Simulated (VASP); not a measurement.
## Workfunction calculation, with input and output: Al (part 2 of 2)

Continued. System: Al (slab, 9 atoms in the cell). Method: Kohn-Sham DFT of a periodic cell, LDA, VASP PAW LDA potentials, recommended, no spin polarisation (VASP 6.6.1); cutoff 520 eV, 16×16×1 k-mesh, Gaussian smearing of 0.1 eV. 

Geometry of the input (Å; fractional positions):
```
2.8610  0.0000  0.0000
1.4305  2.4777  0.0000
0.0000  0.0000  32.6877
Al 0.3333  0.3333  0.2141
Al 0.6667  0.6667  0.2856
Al 0.0000  0.0000  0.3571
Al 0.3333  0.3333  0.4285
Al 0.6667  0.6667  0.5000
Al 0.0000  0.0000  0.5715
Al 0.3333  0.3333  0.6429
Al 0.6667  0.6667  0.7144
Al 0.0000  0.0000  0.7859
```

### Parts of OUTCAR, continued
```
   k-points           NKPTS =     30   k-points in BZ     NKDIM =     30   number of bands    NBANDS=     18
   number of dos      NEDOS =    301   number of ions     NIONS =      9
   total plane-waves  NPLWV = 144000
   dimension x,y,z NGX =    24 NGY =   24 NGZ =  250
   dimension x,y,z NGXF=    48 NGYF=   48 NGZF=  500
   ions per type =               9
   NGX,Y,Z   is equivalent  to a cutoff of  13.95, 13.95, 12.71 a.u.
   NGXF,Y,Z  is equivalent  to a cutoff of  27.89, 27.89, 25.43 a.u.
 SYSTEM =  Al
   PREC   = accura    normal or accurate (medium, high low for compatibility)
   ISTART =      0    job   : 0-new  1-cont  2-samecut
   ICHARG =      2    charge: 1-file 2-atom 10-const
   ISPIN  =      1    spin polarized calculation?
   LNONCOLLINEAR =      F non collinear calculations
   LSORBIT =      F    spin-orbit coupling
   LASPH  =      T    aspherical Exc in radial PAW
   ENCUT  =  520.0 eV  38.22 Ry    6.18 a.u.   5.32  5.32 60.78*2*pi/ulx,y,z
   NELM   =     80;   NELMIN=  2; NELMDL= -5     # of ELM steps
   EDIFF  = 0.1E-05   stopping-criterion for ELM
   LREAL  =      F    real-space projection
   EDIFFG = 0.1E-04   stopping-criterion for IOM
   NSW    =      0    number of steps for IOM
   IBRION =     -1    ionic relax: 0-MD 1-quasi-New 2-CG
   NFREE  =      0    steps in history (QN), initial steepest desc. (CG)
   ISIF   =      2    stress and relaxation
   ISYM   =      2    0-nonsym 1-usesym 2-fastsym
   POTIM  = 0.5000    time-step for ionic-motion
   TEBEG  =    0.0;   TEEND  =   0.0 temperature during run
   PSTRESS=    0.0 pullay stress
   NELECT =      27.0000    total number of electrons
   NUPDOWN=      -1.0000    fix difference up-down
   EMIN   =  10.00;   EMAX   =-10.00  energy-range for DOS
   EFERMI =   0.00;   METHOD = LEGACY
   ISMEAR =     0;   SIGMA  =   0.10  broadening in eV -4-tet -1-fermi 0-gaus
   EFERMI_NEDOS =   21; number of points for ismear=-14 and -15
   IALGO  =     38    algorithm
   IMIX   =      4    mixing-type and parameters
     AMIX     =   0.40;   BMIX     =  1.00
     AMIX_MAG =   1.60;   BMIX_MAG =  1.00
  volume/ion in A,a.u.               =      25.75       173.74
  Fermi-wavevector in a.u.,A,eV,Ry     =   0.799621  1.511064  8.699470  0.639393
  Thomas-Fermi vector in A             =   1.906759
   LORBIT       =      0    0 simple, 1 ext, 2 COOP (PROOUT), +10 PAW based schemes
   GGA     = CA    functional components
   LHFCALC =     F    Hartree Fock is set to
   AEXX    =    0.0000 exact exchange contribution
   IVDW    =     0    specifies the selected vdW correction
   LEPSILON=     F    determine dielectric tensor
   LRPA    =     F    only Hartree local field effects (RPA)
 non-spin polarized calculation
 Gauss-broadening in eV      SIGMA  =   0.10
  energy-cutoff  :      520.00
  volume of cell :      231.71
 maximum number of plane-waves:      6289
 NGX is ok and might be reduce to    24
   NGX = 11   NGY = 11   NGZ =121

 number of electron      27.0000000 magnetization

 Free energy of the ion-electron system (eV)
  ---------------------------------------------------
  ext. energy  EPLUGINS =         0.00000000
  ---------------------------------------------------
  free energy    TOTEN  =       -36.82090907 eV

  energy without entropy =      -36.80787464  energy(sigma->0) =      -36.81439186

 E-fermi :   3.5183     XC(G=0):  -7.2230

 val. band max:        3.4955459730   @ k =   0.2500   0.1250   0.0000
 cond. band min:       3.5691169040   @ k =  -0.4375   0.2500   0.0000
 fundamental gap:      0.0735709310
 Fermi energy:         3.5183374244

 k-point     1 :       0.0000    0.0000    0.0000
  band No.  band energies     occupation
      1      -7.4850      2.00000
      2      -7.2473      2.00000
      3      -6.8655      2.00000
      4      -6.3402      2.00000
      5      -5.6682      2.00000
      6      -4.8578      2.00000
      7      -3.9127      2.00000
      8      -2.8404      2.00000
      9      -1.6268      2.00000
     10      -0.4203      2.00000
     11       1.0055      2.00000
     12       2.4715      2.00000
     13       3.9687      0.00000
     14       5.4185      0.00000
     15       6.6236      0.00000
     16       7.5790      0.00000
     17       7.8506      0.00000
     18       9.3050      0.00000

 k-point     2 :       0.0625    0.0000    0.0000
  band No.  band energies     occupation
      1      -7.3912      2.00000
      2      -7.1536      2.00000
      3      -6.7720      2.00000
      4      -6.2470      2.00000
      5      -5.5753      2.00000
      6      -4.7654      2.00000
      7      -3.8208      2.00000
      8      -2.7489      2.00000
      9      -1.5350      2.00000
     10      -0.3326      2.00000
     11       1.0936      2.00000
     12       2.5586      2.00000
     13       4.0546      0.00000
     14       5.5034      0.00000
     15       6.7103      0.00000
     16       7.6664      0.00000
     17       7.9399      0.00000
     18       9.3879      0.00000

 k-point     3 :       0.1250    0.0000    0.0000
  band No.  band energies     occupation
      1      -7.1098      2.00000
      2      -6.8727      2.00000
      3      -6.4918      2.00000
      4      -5.9677      2.00000
      5      -5.2972      2.00000
      6      -4.4885      2.00000
      7      -3.5454      2.00000
      8      -2.4750      2.00000
      9      -1.2606      2.00000
     10      -0.0696      2.00000
     11       1.3570      2.00000
     12       2.8185      2.00000
     13       4.3094      0.00000
     14       5.7527      0.00000
     15       6.9629      0.00000
     16       7.9195      0.00000
     17       8.2004      0.00000
     18       9.5535      0.00000

 k-point     4 :       0.1875    0.0000    0.0000
  band No.  band energies     occupation
      1      -6.6422      2.00000
      2      -6.4057      2.00000
      3      -6.0260      2.00000
      4      -5.5034      2.00000
      5      -4.8348      2.00000
      6      -4.0285      2.00000
      7      -3.0880      2.00000
      8      -2.0202      2.00000
      9      -0.8058      2.00000
     10       0.3675      2.00000
     11       1.7924      2.00000
     12       3.2441      1.99989
     13       4.7168      0.00000
     14       6.1212      0.00000
     15       7.2491      0.00000
     16       7.8987      0.00000
     17       7.9175      0.00000
     18       8.2524      0.00000

 k-point     5 :       0.2500    0.0000    0.0000
  band No.  band energies     occupation
      1      -5.9902      2.00000
      2      -5.7547      2.00000
      3      -5.3765      2.00000
      4      -4.8561      2.00000
      5      -4.1903      2.00000
      6      -3.3873      2.00000
      7      -2.4508      2.00000
      8      -1.3876      2.00000
      9      -0.1759      2.00000
     10       0.9759      2.00000
     11       2.3874      2.00000
     12       3.7940      0.00010
     13       5.0326      0.00000
     14       5.6217      0.00000
     15       5.9669      0.00000
     16       6.1294      0.00000
     17       6.6161      0.00000
     18       6.9401      0.00000

 [... the levels of 18 k-points are left out ...]

 k-point    24 :       0.4375    0.1875    0.0000
  band No.  band energies     occupation
      1      -4.0520      2.00000
      2      -3.8195      2.00000
      3      -3.4463      2.00000
      4      -2.9331      2.00000
      5      -2.2767      2.00000
      6      -1.4860      2.00000
      7      -0.5663      2.00000
      8       0.4708      2.00000
      9       1.6266      2.00000
     10       2.6668      2.00000
     11       3.0466      2.00000
     12       3.3133      1.99627
     13       3.7220      0.00398
     14       4.1629      0.00000
     15       4.2875      0.00000
     16       4.4915      0.00000
     17       4.8261      0.00000
     18       4.8661      0.00000

 [... further k-points ...]

------------------------ aborting loop because EDIFF is reached ----------------------------------------

  FORCE on cell =-STRESS in cart. coord.  units (eV):
  Direction    XX          YY          ZZ          XY          YZ          ZX
  --------------------------------------------------------------------------------------
  -------------------------------------------------------------------------------------
  Total       -4.4885597     -4.4885597     -2.5269921      0.0000000      0.0000000      0.0000000
  in kB      -31.0371036    -31.0371036    -17.4734259      0.0000000      0.0000000      0.0000000
  external PRESSURE =     -26.5158777 kB  Pullay stress =       0.0000000 kB

 VOLUME and BASIS-vectors are now :
 -----------------------------------------------------------------------------
  energy-cutoff  :      520.00
  volume of cell :      231.71
      direct lattice vectors                 reciprocal lattice vectors
     2.860954037  0.000000000  0.000000000     0.349533752 -0.201803406  0.000000000
     1.430477018  2.477658875  0.000000000     0.000000000  0.403606812  0.000000000
     0.000000000  0.000000000 32.687673513     0.000000000  0.000000000  0.030592572

 POSITION                                       TOTAL-FORCE (eV/Angst)
 -----------------------------------------------------------------------------------
      1.43048      0.82589      7.00000        -0.000000     -0.000000      0.101585
      2.86095      1.65177      9.33596         0.000000     -0.000000      0.070854
      0.00000      0.00000     11.67192        -0.000000      0.000000     -0.041839
      1.43048      0.82589     14.00788        -0.000000      0.000000      0.003958
      2.86095      1.65177     16.34384         0.000000      0.000000      0.000000
      0.00000      0.00000     18.67980        -0.000000     -0.000000     -0.003958
      1.43048      0.82589     21.01576         0.000000     -0.000000      0.041839
      2.86095      1.65177     23.35171         0.000000     -0.000000     -0.070854
      0.00000      0.00000     25.68767         0.000000      0.000000     -0.101585
 -----------------------------------------------------------------------------------
    total drift:                               -0.000000     -0.000000      0.000000

  FREE ENERGIE OF THE ION-ELECTRON SYSTEM (eV)
  ---------------------------------------------------
  free  energy   TOTEN  =       -36.8209090689 eV

  energy  without entropy=      -36.8078746444  energy(sigma->0) =      -36.81439186
```

### CONTCAR
```
Al
   1.00000000000000
     2.8609540366999999    0.0000000000000000    0.0000000000000000
     1.4304770183000000    2.4776588747999999    0.0000000000000000
     0.0000000000000000    0.0000000000000000   32.6876735131000018
  Al
     9
Direct
     0.3333333332999970    0.3333333332999970    0.2141480028000018
     0.6666666667000030    0.6666666667000030    0.2856110020999978
     0.0000000000000000    0.0000000000000000    0.3570740014000009
     0.3333333332999970    0.3333333332999970    0.4285370006999969
     0.6666666667000030    0.6666666667000030    0.5000000000000000
     0.0000000000000000    0.0000000000000000    0.5714629993000031
     0.3333333332999970    0.3333333332999970    0.6429259985999991
     0.6666666667000030    0.6666666667000030    0.7143889979000022
     0.0000000000000000    0.0000000000000000    0.7858519971999982

  0.00000000E+00  0.00000000E+00  0.00000000E+00
  0.00000000E+00  0.00000000E+00  0.00000000E+00
  0.00000000E+00  0.00000000E+00  0.00000000E+00
  0.00000000E+00  0.00000000E+00  0.00000000E+00
  0.00000000E+00  0.00000000E+00  0.00000000E+00
  0.00000000E+00  0.00000000E+00  0.00000000E+00
  0.00000000E+00  0.00000000E+00  0.00000000E+00
  0.00000000E+00  0.00000000E+00  0.00000000E+00
  0.00000000E+00  0.00000000E+00  0.00000000E+00
```

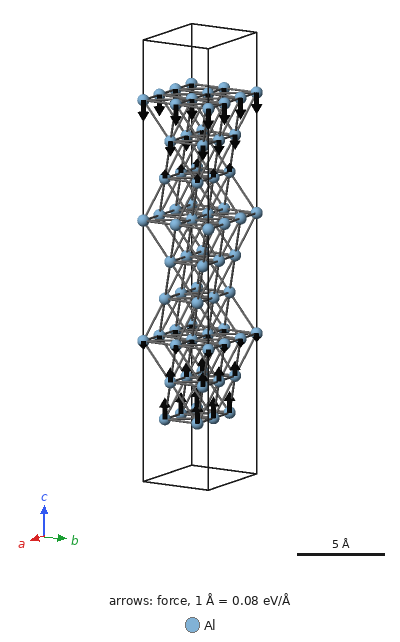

**Figure 1.** Forces on the atoms as black arrows (ball-and-stick view of the 3 × 2 repeat of the cell, with the vacuum cut short, seen slightly off an axis); the smallest are left out. The largest act on Al1, Al9 (0.10 eV/Å); Al2, Al8 (0.07 eV/Å); Al3, Al7 (0.04 eV/Å). Atoms are counted from 1 in the order of the input and aren't labelled in the picture. The geometry is not a stationary point of this energy.

### Results in brief

- outcome: converged
- electrons treated: 27
- free energy: −36.8209 eV
- Fermi energy of the self-consistent step: 3.518 eV
- gap on the k-point mesh: none (metallic)
- largest force (length of the vector): 0.102 eV/Å
- wall time: 2.2 min
- peak memory: 0.32 GiB

Hardware used: one MPI rank of Intel Xeon 6975P-C (Granite Rapids). The host was shared with other jobs.

Refining the calculation:

There is a warning in the output of the VASP run above:

```
Your highest band is occupied at some k-points! Unless you are
performing a calculation for an insulator or semiconductor, without
unoccupied bands, you have included TOO FEW BANDS!! Please increase
the parameter NBANDS in file INCAR to ensure that the highest band
is unoccupied at all k-points. It is always recommended to include
a few unoccupied bands to accelerate the convergence of
molecular-dynamics runs (even for insulators or semiconductors),
since the presence of unoccupied bands improves wavefunction
prediction and helps to suppress 'band-crossings'.
```

With 18 bands the highest one wasn't always empty. A run without an empty band can't tell whether further states should be occupied, and if they should, its results are off.

So the calculation was run again with this line in the INCAR, all else as before:

```
NBANDS = 26
```

The warning no longer appears.

|  | first run | second run |
| --- | --- | --- |
| energy per atom, σ → 0 (eV) | -4.0905 | -4.0905 |
| pressure (GPa) | -2.65 | -2.65 |
| largest force on an atom (eV/Å) | 0.102 | 0.102 |

Here the values hardly move, which could only be known by checking.

Both runs used VASP 6.6.1, the later one in a build with local bug fixes. The second took 252 s on one core of an Intel Xeon 6975P-C, on a shared host.

The run was launched with:

```sh
cat potpaw_LDA.64/Al/POTCAR > POTCAR
mpirun -np 1 vasp_std > vasp.out
```
